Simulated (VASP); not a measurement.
# Geometry relaxation of AlN (part 2 of 2)

AlN (F-43m, 2 atoms in the cell); Kohn-Sham DFT of a periodic cell, LDA, VASP PAW LDA potentials, recommended, no spin polarisation (VASP 6.6.1); cutoff 350 eV, 6×6×6 k-mesh, Gaussian smearing of 0.02 eV. The structure derives from a Materials Project entry.

Geometry of the input (Å; fractional positions):
```
0.0000  2.1476  2.1476
2.1476  0.0000  2.1476
2.1476  2.1476  0.0000
Al 0.0000  -0.0000  1.0000
N  0.7500  0.7500  0.7500
```

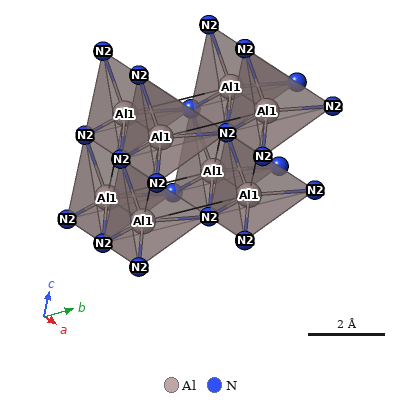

**Figure 1.** The geometry at step 1, counting from 0 (polyhedral view of the cell of the calculation, seen slightly off an axis; polyhedra are completed across the faces of the cell; atoms are numbered from 1 in the order of the input).

**Parts of OUTCAR, continued**
```
   k-points           NKPTS =     16   k-points in BZ     NKDIM =     16   number of bands    NBANDS=      8
   number of dos      NEDOS =    301   number of ions     NIONS =      2
   total plane-waves  NPLWV =   8000
   dimension x,y,z NGX =    20 NGY =   20 NGZ =   20
   dimension x,y,z NGXF=    40 NGYF=   40 NGZF=   40
   ions per type =               1   1
   NGX,Y,Z   is equivalent  to a cutoff of  10.95, 10.95, 10.95 a.u.
   NGXF,Y,Z  is equivalent  to a cutoff of  21.89, 21.89, 21.89 a.u.
 SYSTEM =  AlN
   PREC   = accura    normal or accurate (medium, high low for compatibility)
   ISTART =      0    job   : 0-new  1-cont  2-samecut
   ICHARG =      2    charge: 1-file 2-atom 10-const
   ISPIN  =      1    spin polarized calculation?
   LNONCOLLINEAR =      F non collinear calculations
   LSORBIT =      F    spin-orbit coupling
   LASPH  =      T    aspherical Exc in radial PAW
   ENCUT  =  350.0 eV  25.72 Ry    5.07 a.u.   4.63  4.63  4.63*2*pi/ulx,y,z
   NELM   =    100;   NELMIN=  2; NELMDL= -5     # of ELM steps
   EDIFF  = 0.1E-06   stopping-criterion for ELM
   LREAL  =      F    real-space projection
   EDIFFG = -.2E-02   stopping-criterion for IOM
   NSW    =     80    number of steps for IOM
   IBRION =      2    ionic relax: 0-MD 1-quasi-New 2-CG
   NFREE  =      1    steps in history (QN), initial steepest desc. (CG)
   ISIF   =      3    stress and relaxation
   ISYM   =      2    0-nonsym 1-usesym 2-fastsym
   POTIM  = 0.5000    time-step for ionic-motion
   TEBEG  =    0.0;   TEEND  =   0.0 temperature during run
   PSTRESS=    0.0 pullay stress
   NELECT =       8.0000    total number of electrons
   NUPDOWN=      -1.0000    fix difference up-down
   EMIN   =  10.00;   EMAX   =-10.00  energy-range for DOS
   EFERMI =   0.00;   METHOD = LEGACY
   ISMEAR =     0;   SIGMA  =   0.02  broadening in eV -4-tet -1-fermi 0-gaus
   EFERMI_NEDOS =   21; number of points for ismear=-14 and -15
   IALGO  =     68    algorithm
   IMIX   =      4    mixing-type and parameters
     AMIX     =   0.40;   BMIX     =  1.00
     AMIX_MAG =   1.60;   BMIX_MAG =  1.00
  volume/ion in A,a.u.               =       9.91        66.85
  Fermi-wavevector in a.u.,A,eV,Ry     =   1.210037  2.286637 19.921492  1.464188
  Thomas-Fermi vector in A             =   2.345596
   LORBIT       =      0    0 simple, 1 ext, 2 COOP (PROOUT), +10 PAW based schemes
   GGA     = CA    functional components
   LHFCALC =     F    Hartree Fock is set to
   AEXX    =    0.0000 exact exchange contribution
   IVDW    =     0    specifies the selected vdW correction
   LEPSILON=     F    determine dielectric tensor
   LRPA    =     F    only Hartree local field effects (RPA)
 conjugate gradient relaxation of ions
 non-spin polarized calculation
 RMM-DIIS sequential band-by-band and
 Gauss-broadening in eV      SIGMA  =   0.02
  energy-cutoff  :      350.00
  volume of cell :       19.81
 maximum number of plane-waves:       304
 NGX is ok and might be reduce to    20
   NGX =  9   NGY =  9   NGZ =  9

--------------------------------------- Ionic step        1  -------------------------------------------

 number of electron       8.0000003 magnetization

 Free energy of the ion-electron system (eV)
  ---------------------------------------------------
  ext. energy  EPLUGINS =         0.00000000
  ---------------------------------------------------
  free energy    TOTEN  =       -16.34659040 eV

  energy without entropy =      -16.34659040  energy(sigma->0) =      -16.34659040

------------------------ aborting loop because EDIFF is reached ----------------------------------------

  FORCE on cell =-STRESS in cart. coord.  units (eV):
  Direction    XX          YY          ZZ          XY          YZ          ZX
  --------------------------------------------------------------------------------------
  -------------------------------------------------------------------------------------
  Total       -0.2417733     -0.2417733     -0.2417733      0.0000000      0.0000000      0.0000000
  in kB      -19.5523941    -19.5523941    -19.5523941      0.0000000      0.0000000      0.0000000
  external PRESSURE =     -19.5523941 kB  Pullay stress =       0.0000000 kB

 VOLUME and BASIS-vectors are now :
 -----------------------------------------------------------------------------
  energy-cutoff  :      350.00
  volume of cell :       19.81
      direct lattice vectors                 reciprocal lattice vectors
     0.000000000  2.147647592  2.147647592    -0.232812870  0.232812870  0.232812870
     2.147647592  0.000000000  2.147647592     0.232812870 -0.232812870  0.232812870
     2.147647592  2.147647592  0.000000000     0.232812870  0.232812870 -0.232812870

 POSITION                                       TOTAL-FORCE (eV/Angst)
 -----------------------------------------------------------------------------------
      0.00000      0.00000      0.00000         0.000000      0.000000     -0.000000
      3.22147      3.22147      3.22147        -0.000000     -0.000000      0.000000
 -----------------------------------------------------------------------------------
    total drift:                               -0.000001     -0.000001     -0.000001

  FREE ENERGIE OF THE ION-ELECTRON SYSTEM (eV)
  ---------------------------------------------------
  free  energy   TOTEN  =       -16.3465904027 eV

  energy  without entropy=      -16.3465904027  energy(sigma->0) =      -16.34659040

--------------------------------------- Ionic step        2  -------------------------------------------

 number of electron       8.0000004 magnetization

------------------------ aborting loop because EDIFF is reached ----------------------------------------

  FORCE on cell =-STRESS in cart. coord.  units (eV):
  Direction    XX          YY          ZZ          XY          YZ          ZX
  --------------------------------------------------------------------------------------
  -------------------------------------------------------------------------------------
  Total        0.3646965      0.3646965      0.3646965      0.0000000      0.0000000      0.0000000
  in kB       30.0153665     30.0153665     30.0153665      0.0000000      0.0000000      0.0000000
  external PRESSURE =      30.0153665 kB  Pullay stress =       0.0000000 kB

 VOLUME and BASIS-vectors are now :
 -----------------------------------------------------------------------------
  energy-cutoff  :      350.00
  volume of cell :       19.47
      direct lattice vectors                 reciprocal lattice vectors
    -0.000000000  2.135122739  2.135122739    -0.234178575  0.234178575  0.234178575
     2.135122739 -0.000000000  2.135122739     0.234178575 -0.234178575  0.234178575
     2.135122739  2.135122739  0.000000000     0.234178575  0.234178575 -0.234178575

 POSITION                                       TOTAL-FORCE (eV/Angst)
 -----------------------------------------------------------------------------------
      2.13512      2.13512      4.27025        -0.000000     -0.000000     -0.000000
      3.20268      3.20268      3.20268         0.000000      0.000000      0.000000
 -----------------------------------------------------------------------------------
    total drift:                               -0.000001     -0.000001     -0.000001

  FREE ENERGIE OF THE ION-ELECTRON SYSTEM (eV)
  ---------------------------------------------------
  free  energy   TOTEN  =       -16.3455401125 eV

  energy  without entropy=      -16.3455401125  energy(sigma->0) =      -16.34554011

--------------------------------------- Ionic step        3  -------------------------------------------

 number of electron       8.0000003 magnetization

 Free energy of the ion-electron system (eV)
  ---------------------------------------------------
  ext. energy  EPLUGINS =         0.00000000
  ---------------------------------------------------
  free energy    TOTEN  =       -16.34744324 eV

  energy without entropy =      -16.34744324  energy(sigma->0) =      -16.34744324

 E-fermi :   6.4551     XC(G=0): -11.5193

 val. band max:        6.2926713102   @ k =   0.0000   0.0000   0.0000
 cond. band min:       9.5114952067   @ k =   0.5000   0.5000   0.0000
 fundamental gap:      3.2188238965
 Fermi energy:         6.4550801432

 k-point     1 :       0.0000    0.0000    0.0000
  band No.  band energies     occupation
      1      -8.9223      2.00000
      2       6.2927      2.00000
      3       6.2927      2.00000
      4       6.2927      2.00000
      5      10.9967      0.00000
      6      19.1782      0.00000
      7      19.1782      0.00000
      8      19.1782      0.00000

 k-point     2 :       0.1667    0.0000    0.0000
  band No.  band energies     occupation
      1      -8.4899      2.00000
      2       4.3804      2.00000
      3       6.1295      2.00000
      4       6.1295      2.00000
      5      12.3683      0.00000
      6      18.2744      0.00000
      7      19.3349      0.00000
      8      19.3349      0.00000

 k-point     3 :       0.3333    0.0000    0.0000
  band No.  band energies     occupation
      1      -7.3962      2.00000
      2       1.5408      2.00000
      3       5.8951      2.00000
      4       5.8951      2.00000
      5      13.7063      0.00000
      6      17.0262      0.00000
      7      18.2178      0.00000
      8      18.2178      0.00000

 k-point     4 :       0.5000    0.0000    0.0000
  band No.  band energies     occupation
      1      -6.6340      2.00000
      2       0.1104      2.00000
      3       5.7723      2.00000
      4       5.7723      2.00000
      5      14.0509      0.00000
      6      16.4554      0.00000
      7      17.5925      0.00000
      8      17.5925      0.00000

 k-point     5 :       0.1667    0.1667    0.0000
  band No.  band energies     occupation
      1      -8.3466      2.00000
      2       4.5451      2.00000
      3       5.7160      2.00000
      4       5.7160      2.00000
      5      12.5962      0.00000
      6      17.7927      0.00000
      7      19.0339      0.00000
      8      19.9478      0.00000

 [... the levels of 10 k-points are left out ...]

 k-point    16 :      -0.3333    0.5000    0.1667
  band No.  band energies     occupation
      1      -5.8695      2.00000
      2       1.7603      2.00000
      3       3.3399      2.00000
      4       3.6202      2.00000
      5      11.5429      0.00000
      6      16.8057      0.00000
      7      19.6816      0.00000
      8      19.8903      0.00000

------------------------ aborting loop because EDIFF is reached ----------------------------------------

  FORCE on cell =-STRESS in cart. coord.  units (eV):
  Direction    XX          YY          ZZ          XY          YZ          ZX
  --------------------------------------------------------------------------------------
  -------------------------------------------------------------------------------------
  Total       -0.0010731     -0.0010731     -0.0010731      0.0000000      0.0000000      0.0000000
  in kB       -0.0873935     -0.0873935     -0.0873935      0.0000000      0.0000000      0.0000000
  external PRESSURE =      -0.0873935 kB  Pullay stress =       0.0000000 kB

 VOLUME and BASIS-vectors are now :
 -----------------------------------------------------------------------------
  energy-cutoff  :      350.00
  volume of cell :       19.67
      direct lattice vectors                 reciprocal lattice vectors
    -0.000000000  2.142611870  2.142611870    -0.233360044  0.233360044  0.233360044
     2.142611870 -0.000000000  2.142611870     0.233360044 -0.233360044  0.233360044
     2.142611870  2.142611870  0.000000000     0.233360044  0.233360044 -0.233360044

 POSITION                                       TOTAL-FORCE (eV/Angst)
 -----------------------------------------------------------------------------------
      0.00000      0.00000      0.00000         0.000000     -0.000000     -0.000000
      3.21392      3.21392      3.21392        -0.000000      0.000000      0.000000
 -----------------------------------------------------------------------------------
    total drift:                               -0.000001     -0.000001     -0.000001

  FREE ENERGIE OF THE ION-ELECTRON SYSTEM (eV)
  ---------------------------------------------------
  free  energy   TOTEN  =       -16.3474432447 eV

  energy  without entropy=      -16.3474432447  energy(sigma->0) =      -16.34744324

 reached required accuracy - stopping structural energy minimisation
```

**CONTCAR**
```
AlN
   1.00000000000000
    -0.0000000000000000    2.1426118695886047    2.1426118695886047
     2.1426118695886047   -0.0000000000000000    2.1426118695886047
     2.1426118695886047    2.1426118695886047    0.0000000000000000
  Al              N
     1     1
Direct
     0.0000000000000000    0.0000000000000000    0.0000000000000000
     0.7500000000000000    0.7500000000000000    0.7500000000000000

  0.00000000E+00  0.00000000E+00  0.00000000E+00
  0.00000000E+00  0.00000000E+00  0.00000000E+00
```

**Trajectory as extended XYZ (Å, eV, eV/Å), 3 frames, from step=0 to step=2**
```
2
Lattice="0.0000 2.1476 2.1476 2.1476 0.0000 2.1476 2.1476 2.1476 0.0000" Properties=species:S:1:pos:R:3:forces:R:3 step=0 energy=-16.34659
Al    0.0000    0.0000    0.0000    0.0000   0.0000   0.0000
N     3.2215    3.2215    3.2215    0.0000   0.0000   0.0000
2
Lattice="-0.0000 2.1351 2.1351 2.1351 -0.0000 2.1351 2.1351 2.1351 0.0000" Properties=species:S:1:pos:R:3:forces:R:3 step=1 energy=-16.34554
Al    2.1351    2.1351    4.2702    0.0000   0.0000   0.0000
N     3.2027    3.2027    3.2027    0.0000   0.0000   0.0000
2
Lattice="-0.0000 2.1426 2.1426 2.1426 -0.0000 2.1426 2.1426 2.1426 0.0000" Properties=species:S:1:pos:R:3:forces:R:3 step=2 energy=-16.34744
Al    0.0000    0.0000    0.0000    0.0000   0.0000   0.0000
N     3.2139    3.2139    3.2139    0.0000   0.0000   0.0000
```

**Results in brief**

| quantity | value |
| --- | --- |
| outcome | converged |
| space group (tolerance 0.01 Å) | F-43m (216) |
| electrons treated | 8 |
| free energy | −16.3474 eV |
| Fermi energy | 6.455 eV |
| gap on the k-point mesh | 3.22 eV |
| pressure | −0.01 GPa |
| final volume | 19.67 Å³ |
| largest force (length of the vector) at the end | under 0.001 eV/Å |
| final cell | a = 3.030 Å, b = 3.030 Å, c = 3.030 Å, α = 60.00°, β = 60.00°, γ = 60.00° |
| wall time | 4.6 s |
| peak memory | 0.08 GiB |

Hardware: one MPI rank of AMD EPYC 7R43 (Zen 3). The host was shared with other jobs.

A second look at the settings:

There is a fault in the input of the VASP run above. ENCUT = 350 eV lies below the default cutoff (ENMAX) of the N potential. An incomplete basis shows most in the stress, where it acts as a false pressure (Pulay stress), and so also in a relaxed cell. The usual choice for stresses is about 1.3 times the largest ENMAX.

So the calculation was run again with this line in the INCAR, and nothing else changed:

```
ENCUT = 520
```

|  | first run | second run |
| --- | --- | --- |
| relaxed volume per atom (Å³) | 9.84 | 10.26 |
| relaxed length of the first cell vector (Å) | 3.030 | 3.073 |
| gap on the k mesh (eV) | 3.22 | 3.23 |

With the change the relaxed volume per atom grows by 0.42 Å³ (4.3 %). As far as this setting goes, the second run's values are the better ones. The other settings and the input cell are as before, and weren't tested.

Both runs used VASP 6.6.1, the later one in a build with local bug fixes that don't change this comparison. The second took 14 s on one core of an Intel Xeon Platinum 8375C, on a shared host.

The run was launched with:

```sh
cat potpaw_LDA.64/Al/POTCAR potpaw_LDA.64/N/POTCAR > POTCAR
mpirun -np 1 vasp_std > vasp.out
```
